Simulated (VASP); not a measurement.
AlGaN2: geometry relaxation (part 6 of 6)

The same run, continued: AlGaN2 (interface cell, 16 atoms in the cell); Kohn-Sham DFT of a periodic cell, LDA, VASP PAW LDA potentials, recommended, no spin polarisation (VASP 6.6.1); cutoff 220 eV, 3×2×1 k-mesh, Gaussian smearing of 0.05 eV. 

Geometry of the input (Å; fractional positions):
```
3.1562  0.0000  0.0000
0.0000  5.1130  0.0000
0.0000  0.0000  10.9354
Al 0.0000  0.0000  0.1622
Al 0.5000  0.0000  0.4056
Al 0.5000  0.5000  0.0811
Al 0.0000  0.5000  0.3245
N  0.0000  0.6220  0.1622
N  0.5000  0.6220  0.4056
N  0.5000  0.1220  0.0811
N  0.0000  0.1220  0.3245
N  0.0000  0.6220  0.6578
N  0.5000  0.6220  0.9144
N  0.5000  0.1220  0.5722
N  0.0000  0.1220  0.8289
Ga 0.0000  0.0000  0.6578
Ga 0.5000  0.0000  0.9144
Ga 0.5000  0.5000  0.5722
Ga 0.0000  0.5000  0.8289
```

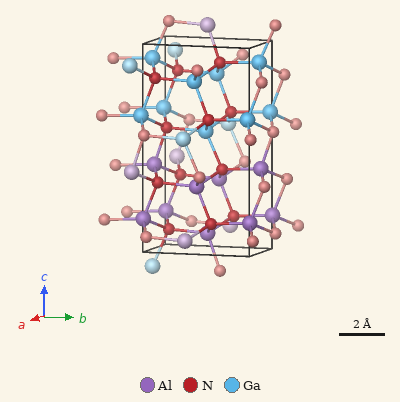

Fig. 1: The geometry at step 27, counting from 0 (ball-and-stick view of the cell of the calculation, seen slightly off an axis; neighbours outside the cell are drawn fainter).

Trajectory as extended XYZ, continued
```
16
Lattice="3.1562 0.0000 0.0000 0.0000 5.1130 0.0000 0.0000 0.0000 9.5211" Properties=species:S:1:pos:R:3:forces:R:3 step=19 energy=-124.76385
Al    0.0000    0.0039    1.5276    0.0000   0.0739   0.0075
Al    1.5781    5.1109    3.8317    0.0000   0.0964  -0.0267
Al    1.5781    2.5544    0.8022    0.0000   0.0964   0.0267
Al    0.0000    2.5604    3.1063    0.0000   0.0739  -0.0075
N     0.0000    3.2606    1.4212    0.0000  -0.0126   0.0356
N     1.5781    3.2581    3.7254    0.0000  -0.0847   0.1164
N     1.5781    0.7016    0.9086    0.0000  -0.0847  -0.1164
N     0.0000    0.7042    3.2127    0.0000  -0.0126  -0.0356
N     0.0000    3.1654    6.1855    0.0000  -0.0605  -0.0523
N     1.5781    3.1684    8.6330    0.0000   0.0723  -0.1295
N     1.5781    0.6119    5.5221    0.0000   0.0723   0.1295
N     0.0000    0.6089    7.9696    0.0000  -0.0605   0.0523
Ga    0.0000    5.0406    6.2357    0.0000   0.0227   0.0266
Ga    1.5781    5.0521    8.6997    0.0000  -0.1074  -0.0107
Ga    1.5781    2.4956    5.4554    0.0000  -0.1074   0.0107
Ga    0.0000    2.4841    7.9193    0.0000   0.0227  -0.0266
16
Lattice="3.1562 0.0000 0.0000 0.0000 5.1130 0.0000 0.0000 0.0000 9.5112" Properties=species:S:1:pos:R:3:forces:R:3 step=22 energy=-124.76906
Al    0.0000    0.0150    1.5292    0.0000   0.0268  -0.0232
Al    1.5781    0.0080    3.8325    0.0000  -0.0122   0.0793
Al    1.5781    2.5645    0.7966    0.0000  -0.0122  -0.0793
Al    0.0000    2.5714    3.0998    0.0000   0.0268   0.0232
N     0.0000    3.2683    1.4151    0.0000   0.0657  -0.0064
N     1.5781    3.2639    3.7204    0.0000  -0.0210   0.0487
N     1.5781    0.7074    0.9086    0.0000  -0.0210  -0.0487
N     0.0000    0.7118    3.2140    0.0000   0.0657   0.0064
N     0.0000    3.1561    6.1659    0.0000  -0.0278   0.0078
N     1.5781    3.1637    8.6066    0.0000  -0.0071   0.0573
N     1.5781    0.6072    5.5337    0.0000  -0.0071  -0.0573
N     0.0000    0.5996    7.9744    0.0000  -0.0278  -0.0078
Ga    0.0000    5.0313    6.2400    0.0000  -0.0246   0.0084
Ga    1.5781    5.0407    8.6983    0.0000   0.0003  -0.0511
Ga    1.5781    2.4842    5.4420    0.0000   0.0003   0.0511
Ga    0.0000    2.4748    7.9003    0.0000  -0.0246  -0.0084
16
Lattice="3.1562 0.0000 0.0000 0.0000 5.1130 0.0000 0.0000 0.0000 9.5122" Properties=species:S:1:pos:R:3:forces:R:3 step=24 energy=-124.77000
Al    0.0000    0.0180    1.5290    0.0000   0.0282   0.0138
Al    1.5781    0.0094    3.8368    0.0000  -0.0321  -0.0353
Al    1.5781    2.5659    0.7927    0.0000  -0.0321   0.0353
Al    0.0000    2.5745    3.1005    0.0000   0.0282  -0.0138
N     0.0000    3.2722    1.4144    0.0000   0.0100  -0.0053
N     1.5781    3.2635    3.7231    0.0000   0.0332   0.0483
N     1.5781    0.7070    0.9064    0.0000   0.0332  -0.0483
N     0.0000    0.7157    3.2152    0.0000   0.0100   0.0053
N     0.0000    3.1532    6.1647    0.0000   0.0031   0.0416
N     1.5781    3.1630    8.6068    0.0000  -0.0284  -0.0266
N     1.5781    0.6065    5.5349    0.0000  -0.0284   0.0266
N     0.0000    0.5967    7.9770    0.0000   0.0031  -0.0416
Ga    0.0000    5.0291    6.2427    0.0000  -0.0220  -0.0224
Ga    1.5781    5.0387    8.6982    0.0000   0.0080  -0.0093
Ga    1.5781    2.4822    5.4435    0.0000   0.0080   0.0093
Ga    0.0000    2.4726    7.8990    0.0000  -0.0220   0.0224
16
Lattice="3.1562 0.0000 0.0000 0.0000 5.1130 0.0000 0.0000 0.0000 9.5146" Properties=species:S:1:pos:R:3:forces:R:3 step=27 energy=-124.77101
Al    0.0000    0.0237    1.5300    0.0000  -0.0057  -0.0288
Al    1.5781    0.0095    3.8386    0.0000   0.0259  -0.0224
Al    1.5781    2.5659    0.7922    0.0000   0.0259   0.0224
Al    0.0000    2.5802    3.1007    0.0000  -0.0057   0.0288
N     0.0000    3.2757    1.4143    0.0000   0.0150   0.0010
N     1.5781    3.2659    3.7293    0.0000   0.0029  -0.0098
N     1.5781    0.7094    0.9014    0.0000   0.0029   0.0098
N     0.0000    0.7192    3.2164    0.0000   0.0150  -0.0010
N     0.0000    3.1506    6.1693    0.0000  -0.0109   0.0033
N     1.5781    3.1598    8.6073    0.0000   0.0050   0.0069
N     1.5781    0.6033    5.5380    0.0000   0.0050  -0.0069
N     0.0000    0.5941    7.9760    0.0000  -0.0109  -0.0033
Ga    0.0000    5.0252    6.2439    0.0000  -0.0158  -0.0310
Ga    1.5781    5.0368    8.6982    0.0000  -0.0164  -0.0140
Ga    1.5781    2.4803    5.4471    0.0000  -0.0164   0.0140
Ga    0.0000    2.4687    7.9014    0.0000  -0.0158   0.0310
16
Lattice="3.1562 0.0000 0.0000 0.0000 5.1130 0.0000 0.0000 0.0000 9.5165" Properties=species:S:1:pos:R:3:forces:R:3 step=30 energy=-124.77148
Al    0.0000    0.0268    1.5288    0.0000  -0.0144  -0.0128
Al    1.5781    0.0120    3.8382    0.0000   0.0018  -0.0218
Al    1.5781    2.5685    0.7934    0.0000   0.0018   0.0218
Al    0.0000    2.5833    3.1029    0.0000  -0.0144   0.0128
N     0.0000    3.2779    1.4151    0.0000   0.0234   0.0181
N     1.5781    3.2675    3.7318    0.0000   0.0024   0.0156
N     1.5781    0.7110    0.8999    0.0000   0.0024  -0.0156
N     0.0000    0.7214    3.2166    0.0000   0.0234  -0.0181
N     0.0000    3.1483    6.1735    0.0000  -0.0246  -0.0110
N     1.5781    3.1580    8.6094    0.0000   0.0046   0.0163
N     1.5781    0.6015    5.5389    0.0000   0.0046  -0.0163
N     0.0000    0.5918    7.9748    0.0000  -0.0246   0.0110
Ga    0.0000    5.0222    6.2428    0.0000  -0.0091  -0.0118
Ga    1.5781    5.0343    8.6976    0.0000   0.0159   0.0133
Ga    1.5781    2.4779    5.4506    0.0000   0.0159  -0.0133
Ga    0.0000    2.4657    7.9055    0.0000  -0.0091   0.0118
16
Lattice="3.1562 0.0000 0.0000 0.0000 5.1130 0.0000 0.0000 0.0000 9.5174" Properties=species:S:1:pos:R:3:forces:R:3 step=32 energy=-124.77151
Al    0.0000    0.0276    1.5284    0.0000  -0.0147  -0.0055
Al    1.5781    0.0128    3.8382    0.0000  -0.0053  -0.0194
Al    1.5781    2.5693    0.7939    0.0000  -0.0053   0.0194
Al    0.0000    2.5841    3.1037    0.0000  -0.0147   0.0055
N     0.0000    3.2785    1.4154    0.0000   0.0245   0.0244
N     1.5781    3.2679    3.7326    0.0000   0.0030   0.0241
N     1.5781    0.7114    0.8995    0.0000   0.0030  -0.0241
N     0.0000    0.7220    3.2167    0.0000   0.0245  -0.0244
N     0.0000    3.1477    6.1748    0.0000  -0.0285  -0.0123
N     1.5781    3.1575    8.6102    0.0000   0.0030   0.0196
N     1.5781    0.6010    5.5393    0.0000   0.0030  -0.0196
N     0.0000    0.5912    7.9748    0.0000  -0.0285   0.0123
Ga    0.0000    5.0214    6.2426    0.0000  -0.0073  -0.0059
Ga    1.5781    5.0337    8.6977    0.0000   0.0254   0.0208
Ga    1.5781    2.4772    5.4518    0.0000   0.0254  -0.0208
Ga    0.0000    2.4649    7.9070    0.0000  -0.0073   0.0059
16
Lattice="3.1562 0.0000 0.0000 0.0000 5.1130 0.0000 0.0000 0.0000 9.5138" Properties=species:S:1:pos:R:3:forces:R:3 step=35 energy=-124.77201
Al    0.0000    0.0303    1.5252    0.0000   0.0035  -0.0061
Al    1.5781    0.0149    3.8333    0.0000   0.0033  -0.0062
Al    1.5781    2.5714    0.7970    0.0000   0.0033   0.0062
Al    0.0000    2.5868    3.1051    0.0000   0.0035   0.0061
N     0.0000    3.2825    1.4178    0.0000  -0.0016   0.0071
N     1.5781    3.2703    3.7342    0.0000  -0.0024  -0.0019
N     1.5781    0.7138    0.8962    0.0000  -0.0024   0.0019
N     0.0000    0.7260    3.2125    0.0000  -0.0016  -0.0071
N     0.0000    3.1430    6.1743    0.0000   0.0007  -0.0011
N     1.5781    3.1561    8.6090    0.0000  -0.0057   0.0128
N     1.5781    0.5996    5.5351    0.0000  -0.0057  -0.0128
N     0.0000    0.5865    7.9699    0.0000   0.0007   0.0011
Ga    0.0000    5.0173    6.2371    0.0000   0.0051   0.0049
Ga    1.5781    5.0327    8.6932    0.0000  -0.0030   0.0107
Ga    1.5781    2.4762    5.4509    0.0000  -0.0030  -0.0107
Ga    0.0000    2.4608    7.9070    0.0000   0.0051  -0.0049
```

Summary

- outcome: converged
- electrons treated: 104
- free energy: −124.7720 eV
- gap on the k-point mesh: 2.75 eV
- final volume: 153.53 Å³
- largest force (length of the vector) at the end: 0.014 eV/Å
- hardware: 8 threads of Intel Xeon (Emerald Rapids), 192 GiB of memory available, shared host
- wall time: 34 s (CPU time 4.2 min)
- peak memory: 0.13 GiB

Notes

The mesh needn't hold the band edges, so the true gap of this method can differ. The k-point mesh may be coarse for a cell of this size, so the results may not be converged. The volume changed by more than 5 % on the plane waves of the start, so the result carries a basis error; a second relaxation from the end is advised.

A second look at the settings:

There is a fault in the input of the VASP run above. ENCUT = 220 eV lies below the default cutoff (ENMAX) of the N potential. An incomplete basis shows most in the stress, where it acts as a false pressure (Pulay stress), and so also in a relaxed cell. The usual choice for stresses is about 1.3 times the largest ENMAX.

The run was repeated with this line in the INCAR, all else as before:

```
ENCUT = 520
```

|  | first run | second run |
| --- | --- | --- |
| relaxed volume per atom (Å³) | 9.60 | 10.82 |
| relaxed length of the third cell vector (Å) | 9.514 | 10.727 |
| gap on the k mesh (eV) | 2.75 | 2.89 |

With the change the relaxed volume per atom grows by 1.22 Å³ (13 %) and the gap rises by 0.14 eV. As far as this setting goes, the second run's values are the better ones. The other settings and the input cell are as before, and weren't tested. The table's cell vectors are those of the input file, which needn't be the axes named or drawn above. Both runs hold part of the cell fixed (LATTICE_CONSTRAINTS).

Both runs used VASP 6.6.1, the later one in a build with local bug fixes that don't change this comparison. The second took 265 s on one core of an Intel Xeon 6975P-C, on a shared host.

The run was launched with:

```sh
cat potpaw_LDA.64/Al/POTCAR potpaw_LDA.64/N/POTCAR potpaw_LDA.64/Ga_d/POTCAR > POTCAR
mpirun -np 8 vasp_std > vasp.out
```
